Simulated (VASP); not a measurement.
**Geometry relaxation, with input and output: InGaAs$_{2}$ (part 2 of 5)**

The same run, continued: InGaAs$_{2}$ (interface cell, 16 atoms in the cell); Kohn-Sham DFT of a periodic cell, LDA, VASP PAW LDA potentials, recommended, no spin polarisation (VASP 6.6.1); cutoff 220 eV, 3×2×1 k-mesh, Gaussian smearing of 0.05 eV. 

Geometry of the input (Å; fractional positions):
```
4.1922  0.0000  -0.0000
0.0000  5.9287  0.0000
0.0000  0.0000  16.7888
Ga 0.0000  0.0000  0.0000
Ga 0.5000  0.5000  0.1167
Ga 0.0000  0.0000  0.2335
Ga 0.5000  0.5000  0.3502
As 0.0000  0.2500  0.1167
As 0.5000  0.7500  -0.0000
As 0.0000  0.2500  0.3502
As 0.5000  0.7500  0.2335
As 0.0000  0.2500  0.6002
As 0.5000  0.7500  0.4669
As 0.0000  0.2500  0.8667
As 0.5000  0.7500  0.7335
In 0.0000  0.0000  0.4669
In 0.5000  0.5000  0.6002
In 0.0000  0.0000  0.7335
In 0.5000  0.5000  0.8667
```

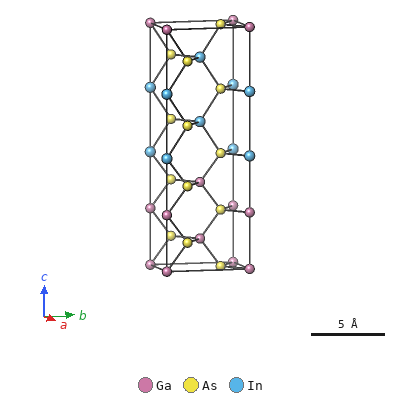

**Figure 1.** The input geometry (ball-and-stick view of the cell of the calculation, seen slightly off an axis). An atom can appear more than once, as a periodic image.

### OSZICAR, continued
```
DAV:   7    -0.732448857408E+02   -0.50306E-07   -0.13042E-06   496   0.126E-02
  19 F= -.73244886E+02 E0= -.73244886E+02  d E =-.130713E-02
       N       E                     dE             d eps       ncg     rms          rms(c)
DAV:   1    -0.732432918490E+02    0.15938E-02   -0.11270E+00   864   0.354E+00    0.387E-01
DAV:   2    -0.732450351436E+02   -0.17433E-02   -0.38559E-02   880   0.992E-01    0.151E-01
DAV:   3    -0.732446948336E+02    0.34031E-03   -0.27665E-03  1064   0.286E-01    0.109E-01
DAV:   4    -0.732445597929E+02    0.13504E-03   -0.31015E-04   912   0.169E-01    0.441E-02
DAV:   5    -0.732445414285E+02    0.18364E-04   -0.81651E-05   848   0.104E-01    0.133E-02
DAV:   6    -0.732445420438E+02   -0.61523E-06   -0.28362E-05   792   0.387E-02    0.707E-03
DAV:   7    -0.732445423301E+02   -0.28637E-06   -0.62545E-06   560   0.277E-02
  20 F= -.73244542E+02 E0= -.73244542E+02  d E =-.963716E-03
       N       E                     dE             d eps       ncg     rms          rms(c)
DAV:   1    -0.732443789780E+02    0.16307E-03   -0.56153E-01   864   0.246E+00    0.273E-01
DAV:   2    -0.732452298996E+02   -0.85092E-03   -0.18731E-02   880   0.691E-01    0.109E-01
DAV:   3    -0.732450477781E+02    0.18212E-03   -0.13508E-03  1080   0.219E-01    0.764E-02
DAV:   4    -0.732449802325E+02    0.67546E-04   -0.16928E-04   904   0.134E-01    0.318E-02
DAV:   5    -0.732449706327E+02    0.95997E-05   -0.44963E-05   840   0.850E-02    0.952E-03
DAV:   6    -0.732449713611E+02   -0.72834E-06   -0.18775E-05   784   0.260E-02    0.507E-03
DAV:   7    -0.732449714994E+02   -0.13835E-06   -0.31797E-06   512   0.200E-02
  21 F= -.73244971E+02 E0= -.73244971E+02  d E =-.139289E-02
       N       E                     dE             d eps       ncg     rms          rms(c)
DAV:   1    -0.732452932215E+02   -0.32186E-03   -0.33662E-01   768   0.177E+00    0.952E-02
DAV:   2    -0.732459565337E+02   -0.66331E-03   -0.70459E-03   912   0.355E-01    0.280E-02
DAV:   3    -0.732459626732E+02   -0.61394E-05   -0.24144E-04   984   0.791E-02    0.282E-02
DAV:   4    -0.732459586692E+02    0.40040E-05   -0.14476E-05   848   0.302E-02    0.167E-02
DAV:   5    -0.732459566600E+02    0.20092E-05   -0.58961E-06   784   0.209E-02    0.305E-03
DAV:   6    -0.732459567629E+02   -0.10298E-06   -0.19082E-06   472   0.110E-02
  22 F= -.73245957E+02 E0= -.73245957E+02  d E =-.985264E-03
       N       E                     dE             d eps       ncg     rms          rms(c)
DAV:   1    -0.732409169592E+02    0.50397E-02   -0.30280E+00   768   0.532E+00    0.304E-01
DAV:   2    -0.732476050282E+02   -0.66881E-02   -0.71451E-02   944   0.120E+00    0.107E-01
DAV:   3    -0.732476054938E+02   -0.46559E-06   -0.19745E-03   944   0.306E-01    0.828E-02
DAV:   4    -0.732475465403E+02    0.58953E-04   -0.22819E-04   896   0.123E-01    0.479E-02
DAV:   5    -0.732475361106E+02    0.10430E-04   -0.55370E-05   864   0.684E-02    0.221E-02
DAV:   6    -0.732475360734E+02    0.37206E-07   -0.16700E-05   944   0.288E-02    0.926E-03
DAV:   7    -0.732475361232E+02   -0.49806E-07   -0.41558E-06   528   0.310E-02
  23 F= -.73247536E+02 E0= -.73247536E+02  d E =-.256462E-02
       N       E                     dE             d eps       ncg     rms          rms(c)
DAV:   1    -0.732472902246E+02    0.24585E-03   -0.16027E-01   768   0.122E+00    0.648E-02
DAV:   2    -0.732476026516E+02   -0.31243E-03   -0.33155E-03   896   0.242E-01    0.190E-02
DAV:   3    -0.732476063203E+02   -0.36687E-05   -0.11977E-04  1016   0.546E-02    0.197E-02
DAV:   4    -0.732476044724E+02    0.18480E-05   -0.64327E-06   792   0.206E-02    0.116E-02
DAV:   5    -0.732476034448E+02    0.10276E-05   -0.28415E-06   568   0.146E-02    0.188E-03
DAV:   6    -0.732476035202E+02   -0.75433E-07   -0.11316E-06   448   0.821E-03
  24 F= -.73247604E+02 E0= -.73247603E+02  d E =-.263202E-02
       N       E                     dE             d eps       ncg     rms          rms(c)
DAV:   1    -0.732474084582E+02    0.19499E-03   -0.40907E-01   760   0.200E+00    0.176E-01
DAV:   2    -0.732484821536E+02   -0.10737E-02   -0.13298E-02   968   0.526E-01    0.747E-02
DAV:   3    -0.732484268999E+02    0.55254E-04   -0.49709E-04   992   0.127E-01    0.527E-02
DAV:   4    -0.732483871529E+02    0.39747E-04   -0.95319E-05   912   0.886E-02    0.197E-02
DAV:   5    -0.732483853201E+02    0.18328E-05   -0.27917E-05   816   0.568E-02    0.923E-03
DAV:   6    -0.732483852859E+02    0.34273E-07   -0.60547E-06   728   0.150E-02
  25 F= -.73248385E+02 E0= -.73248385E+02  d E =-.781766E-03
       N       E                     dE             d eps       ncg     rms          rms(c)
DAV:   1    -0.732480181711E+02    0.36715E-03   -0.24756E-01   760   0.155E+00    0.137E-01
DAV:   2    -0.732486681679E+02   -0.65000E-03   -0.80628E-03   968   0.411E-01    0.582E-02
DAV:   3    -0.732486348342E+02    0.33334E-04   -0.30235E-04   960   0.103E-01    0.411E-02
DAV:   4    -0.732486107453E+02    0.24089E-04   -0.60814E-05   928   0.759E-02    0.159E-02
DAV:   5    -0.732486095688E+02    0.11764E-05   -0.17708E-05   832   0.480E-02    0.746E-03
DAV:   6    -0.732486095962E+02   -0.27363E-07   -0.43394E-06   584   0.121E-02
  26 F= -.73248610E+02 E0= -.73248609E+02  d E =-.100608E-02
       N       E                     dE             d eps       ncg     rms          rms(c)
DAV:   1    -0.732485904612E+02    0.19108E-04   -0.32960E-01   904   0.191E+00    0.237E-01
DAV:   2    -0.732490494430E+02   -0.45898E-03   -0.12161E-02   848   0.570E-01    0.909E-02
DAV:   3    -0.732489200982E+02    0.12934E-03   -0.91184E-04  1072   0.177E-01    0.650E-02
DAV:   4    -0.732488714468E+02    0.48651E-04   -0.11492E-04   864   0.109E-01    0.253E-02
DAV:   5    -0.732488651037E+02    0.63431E-05   -0.35539E-05   816   0.748E-02    0.737E-03
DAV:   6    -0.732488657181E+02   -0.61447E-06   -0.13584E-05   808   0.229E-02    0.447E-03
DAV:   7    -0.732488658402E+02   -0.12207E-06   -0.24793E-06   536   0.167E-02
  27 F= -.73248866E+02 E0= -.73248866E+02  d E =-.256244E-03
       N       E                     dE             d eps       ncg     rms          rms(c)
DAV:   1    -0.732488685232E+02   -0.28050E-05   -0.10804E-02   896   0.344E-01    0.432E-02
DAV:   2    -0.732488838872E+02   -0.15364E-04   -0.39811E-04   840   0.105E-01    0.166E-02
DAV:   3    -0.732488795093E+02    0.43779E-05   -0.30938E-05  1032   0.404E-02    0.119E-02
DAV:   4    -0.732488781319E+02    0.13775E-05   -0.53684E-06   640   0.297E-02    0.467E-03
DAV:   5    -0.732488778672E+02    0.26471E-06   -0.19321E-06   456   0.177E-02
  28 F= -.73248878E+02 E0= -.73248878E+02  d E =-.268271E-03
       N       E                     dE             d eps       ncg     rms          rms(c)
DAV:   1    -0.732487109116E+02    0.16722E-03   -0.19967E-01   840   0.146E+00    0.139E-01
DAV:   2    -0.732490764551E+02   -0.36554E-03   -0.59393E-03   896   0.373E-01    0.561E-02
DAV:   3    -0.732490343666E+02    0.42089E-04   -0.36931E-04  1040   0.107E-01    0.405E-02
DAV:   4    -0.732490153447E+02    0.19022E-04   -0.51414E-05   896   0.702E-02    0.163E-02
DAV:   5    -0.732490123035E+02    0.30412E-05   -0.12301E-05   832   0.451E-02    0.573E-03
DAV:   6    -0.732490123877E+02   -0.84201E-07   -0.52211E-06   616   0.124E-02
  29 F= -.73249012E+02 E0= -.73249012E+02  d E =-.134521E-03
```

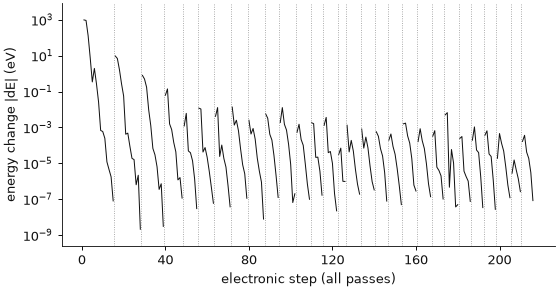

**Figure 2.** Convergence of the self-consistent field: energy change |dE| against the electronic step. Each stretch between dotted lines is the SCF of one geometry step of a relaxation. The 29 ionic steps take 4 to 15 electronic steps each. The density is held fixed in the first few steps, and dE rises again when its update begins.

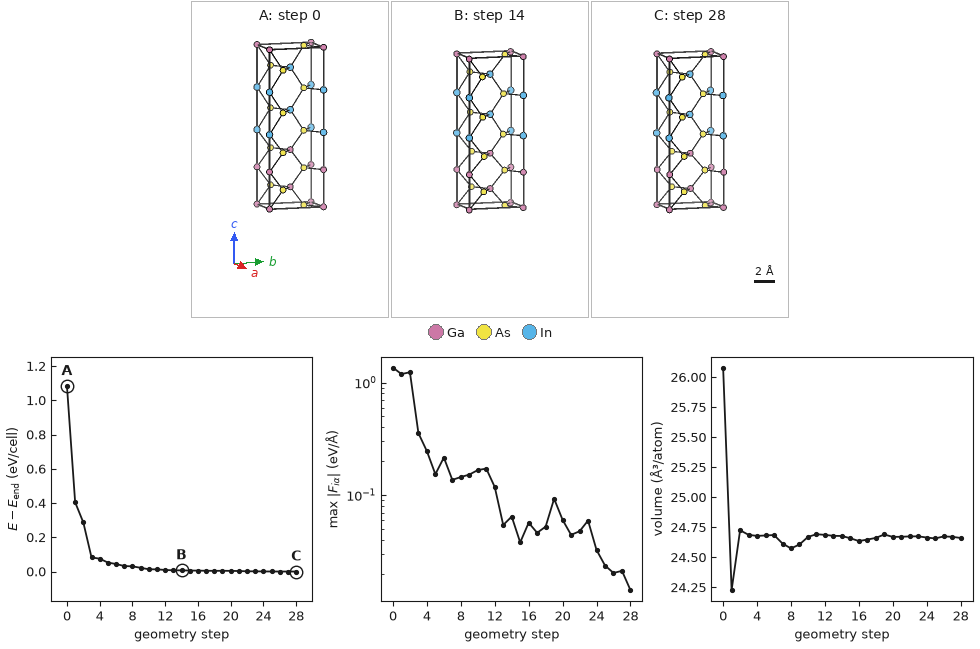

**Figure 3.** Frames of the relaxation (ball-and-stick view of the cell of the calculation, seen slightly off an axis) above the curves, on which the letters mark them (steps are counted from 0).

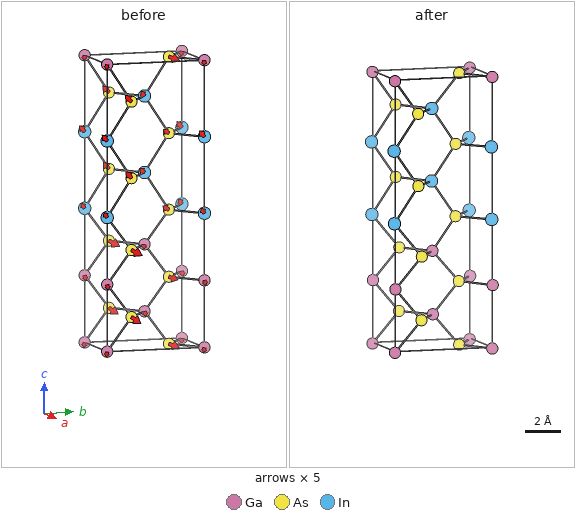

**Figure 4.** Before (left) and after (right) the relaxation, at one scale (ball-and-stick view of the cell of the calculation, seen slightly off an axis). The red arrows give the displacements (without the part carried along by the change of the cell), magnified 5 times. After 28 geometry steps the energy has fallen by 1.083 eV per cell of the calculation. The largest force component goes from 1.4 to 0.014 eV/Å. The atom that moves furthest relative to the cell is As7 (0.16 Å). Largest moves by element: As 0.16 Å, In 0.10 Å, Ga 0.07 Å. The volume changes by −5.4 %, with a stays at 4.192 Å, b stays at 5.929 Å, c 16.789 → 15.876 Å (−5.4 %). Distances before and after: Ga1–As11 2.684 → 2.418 Å, As7–In13 2.457 → 2.600 Å, As12–In14 2.684 → 2.574 Å, As10–In14 2.684 → 2.578 Å. Among the angles that change: Ga2–As6–In16 109.4° → 99.1°, Ga1–As5–Ga3 105.8° → 98.3°, Ga2–As8–Ga4 105.8° → 98.5°. (Atoms are counted from 1 in the order of the input.)

### Parts of OUTCAR
```
SYSTEM = InGaAs2
   PREC = Accurate
   ENCUT = 220
   EDIFF = 1E-6
   ISMEAR = 0
   LREAL = .FALSE.
   LASPH = .TRUE.
   NELM = 80
   ISIF = 3
   GGA = CA
   IBRION = 2
   NSW = 40
   EDIFFG = -0.02

 ion  position               nearest neighbor table
   1  0.000  0.000  0.000-   5 2.46   6 2.57   6 2.57  11 2.68
   2  0.500  0.500  0.117-   8 2.46   6 2.46   5 2.57   5 2.57
   3  0.000  0.000  0.233-   5 2.46   7 2.46   8 2.57   8 2.57
   4  0.500  0.500  0.350-   8 2.46  10 2.46   7 2.57   7 2.57
   5  0.000  0.250  0.117-   3 2.46   1 2.46   2 2.57   2 2.57
   6  0.500  0.750  0.000-   2 2.46   1 2.57   1 2.57  16 2.68
   7  0.000  0.250  0.350-   3 2.46  13 2.46   4 2.57   4 2.57
   8  0.500  0.750  0.233-   2 2.46   4 2.46   3 2.57   3 2.57
   9  0.000  0.250  0.600-  14 2.57  14 2.57  13 2.68  15 2.68
  10  0.500  0.750  0.467-   4 2.46  13 2.57  13 2.57  14 2.68
  11  0.000  0.250  0.867-  16 2.57  16 2.57   1 2.68  15 2.68
  12  0.500  0.750  0.733-  15 2.57  15 2.57  14 2.68  16 2.68
  13  0.000  0.000  0.467-   7 2.46  10 2.57  10 2.57   9 2.68
  14  0.500  0.500  0.600-   9 2.57   9 2.57  10 2.68  12 2.68
  15  0.000  0.000  0.733-  12 2.57  12 2.57   9 2.68  11 2.68
  16  0.500  0.500  0.867-  11 2.57  11 2.57   6 2.68  12 2.68

  LATTYP: Found a simple orthorhombic cell.
 ALAT       =     4.1921905345
 B/A-ratio  =     1.4142135624
 C/A-ratio  =     4.0047846489

  Lattice vectors:

 A1 = (   4.1921905345,   0.0000000000,   0.0000000000)
 A2 = (   0.0000000000,   5.9286527100,   0.0000000000)
 A3 = (   0.0000000000,   0.0000000000,  16.7888202977)

Analysis of symmetry for initial positions (statically):
=====================================================================
 Subroutine PRICEL returns:
 Original cell was already a primitive cell.

 Routine SETGRP: Setting up the symmetry group for a
 simple orthorhombic supercell.

 Subroutine GETGRP returns: Found  2 space group operations
 (whereof  2 operations were pure point group operations)
 out of a pool of  8 trial point group operations.

The static configuration has the point symmetry C_1h.

Analysis of symmetry for dynamics (positions and initial velocities):
=====================================================================
 Subroutine PRICEL returns:
 Original cell was already a primitive cell.

 Routine SETGRP: Setting up the symmetry group for a
 simple orthorhombic supercell.

 Subroutine GETGRP returns: Found  2 space group operations
 (whereof  2 operations were pure point group operations)
 out of a pool of  8 trial point group operations.

The dynamic configuration has the point symmetry C_1h.

 Subroutine INISYM returns: Found  2 space group operations
 (whereof  2 operations are pure point group operations),
 and found     1 'primitive' translations

----------------------------------------------------------------------------------------

                                     Primitive cell

  volume of cell :     417.2700

  direct lattice vectors                    reciprocal lattice vectors
     4.192190534  0.000000000  0.000000000     0.238538776  0.000000000  0.000000000
     0.000000000  5.928652710  0.000000000     0.000000000  0.168672386  0.000000000
     0.000000000  0.000000000 16.788820298     0.000000000  0.000000000  0.059563447

  length of vectors
     4.192190534  5.928652710 16.788820298     0.238538776  0.168672386  0.059563447

  position of ions in fractional coordinates (direct lattice)
     0.000000000  0.000000000  0.000000000
     0.500000000  0.500000000  0.116731248
     0.000000000  0.000000000  0.233462496
     0.500000000  0.500000000  0.350193744
     0.000000000  0.250000000  0.116731248
     0.500000000  0.750000000  0.000000000
     0.000000000  0.250000000  0.350193744
     0.500000000  0.750000000  0.233462496
     0.000000000  0.250000000  0.600193744
     0.500000000  0.750000000  0.466924993
     0.000000000  0.250000000  0.866731248
     0.500000000  0.750000000  0.733462496
     0.000000000  0.000000000  0.466924993
     0.500000000  0.500000000  0.600193744
     0.000000000  0.000000000  0.733462496
     0.500000000  0.500000000  0.866731248

  ion indices of the primitive-cell ions
   primitive index   ion index
                 1           1
                 2           2
                 3           3
                 4           4
                 5           5
                 6           6
                 7           7
                 8           8
                 9           9
                10          10
                11          11
                12          12
                13          13
                14          14
                15          15
                16          16

----------------------------------------------------------------------------------------

 KPOINTS: Automatic mesh

Automatic generation of k-mesh.
 Grid dimensions read from file:
 generate k-points for:    3    2    1

 Generating k-lattice:

  Cartesian coordinates                     Fractional coordinates (reciprocal lattice)
     0.079512925  0.000000000  0.000000000     0.333333333  0.000000000  0.000000000
     0.000000000  0.084336193  0.000000000     0.000000000  0.500000000  0.000000000
     0.000000000  0.000000000  0.059563447     0.000000000  0.000000000  1.000000000

  Length of vectors
     0.079512925  0.084336193  0.059563447

  Shift w.r.t. Gamma in fractional coordinates (k-lattice)
     0.000000000  0.000000000  0.000000000

 Subroutine IBZKPT returns following result:
 ===========================================

 Found      4 irreducible k-points:

 Following reciprocal coordinates:
            Coordinates               Weight
  0.000000  0.000000  0.000000      1.000000
  0.333333  0.000000  0.000000      2.000000
  0.000000  0.500000  0.000000      1.000000
  0.333333  0.500000  0.000000      2.000000
   k-points           NKPTS =      4   k-points in BZ     NKDIM =      4   number of bands    NBANDS=     88
   number of dos      NEDOS =    301   number of ions     NIONS =     16
   total plane-waves  NPLWV =  50400
   dimension x,y,z NGX =    20 NGY =   30 NGZ =   84
   dimension x,y,z NGXF=    40 NGYF=   60 NGZF=  168
   ions per type =               4   8   4
   NGX,Y,Z   is equivalent  to a cutoff of   7.93,  8.41,  8.32 a.u.
   NGXF,Y,Z  is equivalent  to a cutoff of  15.86, 16.82, 16.64 a.u.
 SYSTEM =  InGaAs2
   PREC   = accura    normal or accurate (medium, high low for compatibility)
   ISTART =      0    job   : 0-new  1-cont  2-samecut
   ICHARG =      2    charge: 1-file 2-atom 10-const
   ISPIN  =      1    spin polarized calculation?
   LNONCOLLINEAR =      F non collinear calculations
   LSORBIT =      F    spin-orbit coupling
   LASPH  =      T    aspherical Exc in radial PAW
   ENCUT  =  220.0 eV  16.17 Ry    4.02 a.u.   5.07  7.17 20.30*2*pi/ulx,y,z
   NELM   =     80;   NELMIN=  2; NELMDL= -5     # of ELM steps
   EDIFF  = 0.1E-05   stopping-criterion for ELM
   LREAL  =      F    real-space projection
   EDIFFG = -.2E-01   stopping-criterion for IOM
   NSW    =     40    number of steps for IOM
   IBRION =      2    ionic relax: 0-MD 1-quasi-New 2-CG
   NFREE  =      1    steps in history (QN), initial steepest desc. (CG)
   ISIF   =      3    stress and relaxation
   ISYM   =      2    0-nonsym 1-usesym 2-fastsym
   POTIM  = 0.5000    time-step for ionic-motion
   TEBEG  =    0.0;   TEEND  =   0.0 temperature during run
   PSTRESS=    0.0 pullay stress
   NELECT =     144.0000    total number of electrons
   NUPDOWN=      -1.0000    fix difference up-down
   EMIN   =  10.00;   EMAX   =-10.00  energy-range for DOS
   EFERMI =   0.00;   METHOD = LEGACY
   ISMEAR =     0;   SIGMA  =   0.05  broadening in eV -4-tet -1-fermi 0-gaus
   EFERMI_NEDOS =   21; number of points for ismear=-14 and -15
   IALGO  =     38    algorithm
   IMIX   =      4    mixing-type and parameters
     AMIX     =   0.40;   BMIX     =  1.00
     AMIX_MAG =   1.60;   BMIX_MAG =  1.00
  volume/ion in A,a.u.               =      26.08       175.99
  Fermi-wavevector in a.u.,A,eV,Ry     =   1.148303  2.169978 17.940647  1.318600
  Thomas-Fermi vector in A             =   2.284979
   LORBIT       =      0    0 simple, 1 ext, 2 COOP (PROOUT), +10 PAW based schemes
   GGA     = CA    functional components
   LHFCALC =     F    Hartree Fock is set to
   AEXX    =    0.0000 exact exchange contribution
   IVDW    =     0    specifies the selected vdW correction
```

(Continued in part 3 of 5.)

The LDA cell relaxation behind this (16 atoms in its input) needed 1.9 min of wall time on 8 MPI ranks of Intel Xeon Platinum 8488C (Sapphire Rapids). The command was `mpirun -np 8 vasp_std > vasp.out`. The host was shared with other jobs.

Refining the calculation:

A setting needs another look in the VASP run above. ENCUT = 220 eV lies below the default cutoff (ENMAX) of the Ga_d potential. An incomplete basis shows most in the stress, where it acts as a false pressure (Pulay stress), and so also in a relaxed cell. The usual choice for stresses is about 1.3 times the largest ENMAX.

The run was repeated with this line in the INCAR, all else as before:

```
ENCUT = 380
```

|  | first run | second run |
| --- | --- | --- |
| relaxed volume per atom (Å³) | 24.66 | 25.47 |
| relaxed length of the third cell vector (Å) | 15.876 | 16.397 |
| gap on the k mesh (eV) | 0.33 | 0.07 |

With the change the relaxed volume per atom grows by 0.81 Å³ (3.3 %) and the gap falls by 0.26 eV. As far as this setting goes, the second run's values are the better ones. The other settings and the input cell are as before, and weren't tested. Both runs hold part of the cell fixed (LATTICE_CONSTRAINTS).

Both runs used VASP 6.6.1, the later one in a build with local bug fixes that don't change this comparison. The second took 48 min on one core of an Intel Xeon Platinum 8375C, on a shared host.
